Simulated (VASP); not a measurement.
Geometry relaxation of SiB (part 4 of 4)

Continued. System: SiB (8 atoms in the cell). Method: Kohn-Sham DFT of a periodic cell, PBE, VASP PAW PBE potentials, recommended, no spin polarisation (VASP 6.6.1); cutoff 520 eV, 8×8×4 k-mesh, Gaussian smearing of 0.15 eV. The structure was built on a prototype by a generator; it need not be a known phase.

Geometry of the input (Å; fractional positions):
```
6.3832  0.0150  -0.0240
-1.5893  2.7485  -0.0420
-0.0219  -0.1015  5.9196
Si 0.9986  0.9913  0.6930
Si 0.4851  0.9975  0.7137
Si 0.9842  0.9666  0.3029
Si 0.4940  0.9806  0.3056
B  0.3319  0.2980  0.8559
B  0.8362  0.3240  0.8744
B  0.3531  0.3316  0.1327
B  0.8365  0.3564  0.1357
```

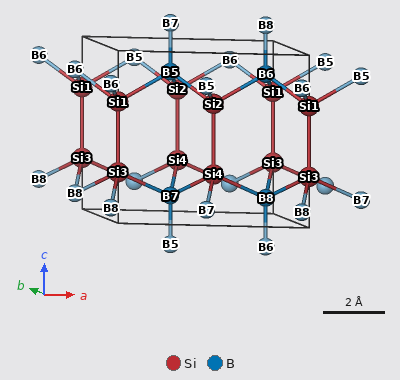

**Figure 1.** The geometry at step 18, counting from 0 (ball-and-stick view of the cell of the calculation, seen slightly off an axis; neighbours outside the cell are drawn fainter; atoms are numbered from 1 in the order of the input).

Trajectory as extended XYZ, continued
```
8
Lattice="6.4062 -0.0614 -0.0019 -1.6271 2.8195 -0.0004 -0.0004 0.0014 5.7991" Properties=species:S:1:pos:R:3:forces:R:3 step=15 energy=-45.56183
Si    4.7735    2.7282    4.0928   -0.0020  -0.0378  -0.0266
Si    1.5717    2.7449    4.0996    0.0217   0.0297  -0.0127
Si    4.7722    2.7273    1.7154    0.0290  -0.0045   0.0220
Si    1.5793    2.7506    1.7227   -0.0337  -0.0076   0.0192
B     1.6094    0.8896    4.9905    0.0088   0.0062   0.0094
B     4.8112    0.8696    4.9851   -0.0186  -0.0028   0.0226
B     1.6153    0.8911    0.8310   -0.0177   0.0090  -0.0096
B     4.8087    0.8686    0.8265    0.0125   0.0080  -0.0243
8
Lattice="6.4065 -0.0531 0.0005 -1.6235 2.8166 -0.0008 0.0018 0.0019 5.8004" Properties=species:S:1:pos:R:3:forces:R:3 step=16 energy=-45.56214
Si    4.7801    2.7333    4.0965    0.0176  -0.0172  -0.0173
Si    1.5780    2.7475    4.1007    0.0322   0.0287  -0.0290
Si    4.7787    2.7298    1.7197    0.0196   0.0168   0.0173
Si    1.5837    2.7533    1.7233   -0.0384  -0.0086   0.0231
B     1.6139    0.8938    4.9929   -0.0194  -0.0083  -0.0208
B     4.8125    0.8759    4.9877   -0.0134  -0.0114   0.0507
B     1.6126    0.8943    0.8300   -0.0067   0.0002   0.0240
B     4.8109    0.8730    0.8292    0.0085  -0.0001  -0.0479
8
Lattice="6.4062 -0.0473 0.0000 -1.6209 2.8150 -0.0011 0.0014 0.0010 5.7997" Properties=species:S:1:pos:R:3:forces:R:3 step=17 energy=-45.56251
Si    4.7837    2.7357    4.0948    0.0112  -0.0057   0.0103
Si    1.5824    2.7501    4.0978    0.0176   0.0154   0.0040
Si    4.7830    2.7330    1.7206    0.0028   0.0216  -0.0080
Si    1.5841    2.7546    1.7233   -0.0063   0.0031  -0.0103
B     1.6141    0.8952    4.9913   -0.0260  -0.0081  -0.0155
B     4.8110    0.8788    4.9889    0.0061  -0.0135  -0.0221
B     1.6107    0.8963    0.8297    0.0007  -0.0015   0.0099
B     4.8121    0.8763    0.8266   -0.0061  -0.0113   0.0317
8
Lattice="6.4062 -0.0476 0.0001 -1.6210 2.8150 -0.0011 0.0014 0.0011 5.7998" Properties=species:S:1:pos:R:3:forces:R:3 step=18 energy=-45.56251
Si    4.7835    2.7356    4.0949    0.0111  -0.0062   0.0090
Si    1.5821    2.7500    4.0980    0.0185   0.0165   0.0032
Si    4.7828    2.7328    1.7205    0.0048   0.0192  -0.0038
Si    1.5841    2.7545    1.7233   -0.0073   0.0033  -0.0086
B     1.6141    0.8952    4.9914   -0.0257  -0.0076  -0.0165
B     4.8110    0.8787    4.9889    0.0049  -0.0132  -0.0201
B     1.6108    0.8962    0.8297   -0.0003  -0.0013   0.0096
B     4.8121    0.8762    0.8267   -0.0058  -0.0108   0.0272
8
Lattice="6.4042 -0.0455 -0.0012 -1.6196 2.8139 -0.0010 0.0003 0.0005 5.8027" Properties=species:S:1:pos:R:3:forces:R:3 step=19 energy=-45.56262
Si    4.7832    2.7354    4.0960   -0.0023  -0.0079   0.0019
Si    1.5834    2.7511    4.0990    0.0024   0.0019  -0.0030
Si    4.7828    2.7343    1.7207    0.0013   0.0027  -0.0025
Si    1.5831    2.7546    1.7235    0.0059   0.0105  -0.0004
B     1.6115    0.8949    4.9924   -0.0129   0.0012   0.0261
B     4.8085    0.8787    4.9902    0.0135  -0.0082   0.0125
B     1.6094    0.8967    0.8303    0.0017   0.0033  -0.0330
B     4.8106    0.8766    0.8267   -0.0096  -0.0035  -0.0017
8
Lattice="6.4045 -0.0458 -0.0010 -1.6198 2.8141 -0.0010 0.0005 0.0006 5.8022" Properties=species:S:1:pos:R:3:forces:R:3 step=20 energy=-45.56263
Si    4.7833    2.7355    4.0959   -0.0012  -0.0079   0.0034
Si    1.5832    2.7509    4.0988    0.0061   0.0065  -0.0026
Si    4.7828    2.7341    1.7206    0.0038   0.0053  -0.0005
Si    1.5833    2.7546    1.7234    0.0034   0.0079  -0.0024
B     1.6120    0.8949    4.9923   -0.0156  -0.0005   0.0203
B     4.8089    0.8787    4.9900    0.0121  -0.0087   0.0082
B     1.6097    0.8966    0.8302    0.0008   0.0026  -0.0279
B     4.8109    0.8766    0.8267   -0.0095  -0.0051   0.0017
```

Key numbers

| quantity | value |
| --- | --- |
| outcome | converged |
| space group (tolerance 0.01 Å) | P1 (1) → Pm (6) |
| electrons treated | 28 |
| free energy | −45.5626 eV |
| Fermi energy | 5.523 eV |
| gap on the k-point mesh | none (metallic) |
| pressure | −0.02 GPa |
| final volume | 104.14 Å³ |
| largest force (length of the vector) at the end | 0.028 eV/Å |
| final cell | a = 6.405 Å, b = 3.247 Å, c = 5.802 Å, α = 90.02°, β = 90.00°, γ = 120.34° |
| wall time | 5.5 min (CPU time 22 min) |
| peak memory | 0.25 GiB |

Hardware: 4 MPI ranks of AMD EPYC 7R13 (Zen 3). The host was shared with other jobs.

Checking the settings:

There is a warning in the output of the VASP run above:

```
You have a (more or less) 'small supercell' and for smaller cells
it is recommended to use the reciprocal-space projection scheme!
The real-space optimization is not efficient for small cells and it
is also less accurate ...
Therefore, set LREAL=.FALSE. in the INCAR file.
```

LREAL = Auto evaluates the projectors on a real-space grid. That approximation is meant to save time in large cells, and LREAL = .FALSE. avoids its error.

So the calculation was run again with this line in the INCAR, and nothing else changed:

```
LREAL = .FALSE.
```

The warning no longer appears.

|  | first run | second run |
| --- | --- | --- |
| energy per atom, σ → 0 (eV) | -5.6938 | -5.6934 |
| relaxed volume per atom (Å³) | 13.02 | 13.01 |
| relaxed length of the first cell vector (Å) | 6.405 | 6.407 |
| relaxed length of the second cell vector (Å) | 3.247 | 3.247 |
| relaxed length of the third cell vector (Å) | 5.802 | 5.803 |

Here the values hardly move, which could only be known by checking.

Both runs used VASP 6.6.1, the later one in a build with local bug fixes. The second took 12 min on one core of an Intel Xeon Platinum 8375C, on a shared host.

The run was launched with:

```sh
cat potpaw_PBE.64/Si/POTCAR potpaw_PBE.64/B/POTCAR > POTCAR
mpirun -np 4 vasp_std > vasp.out
```
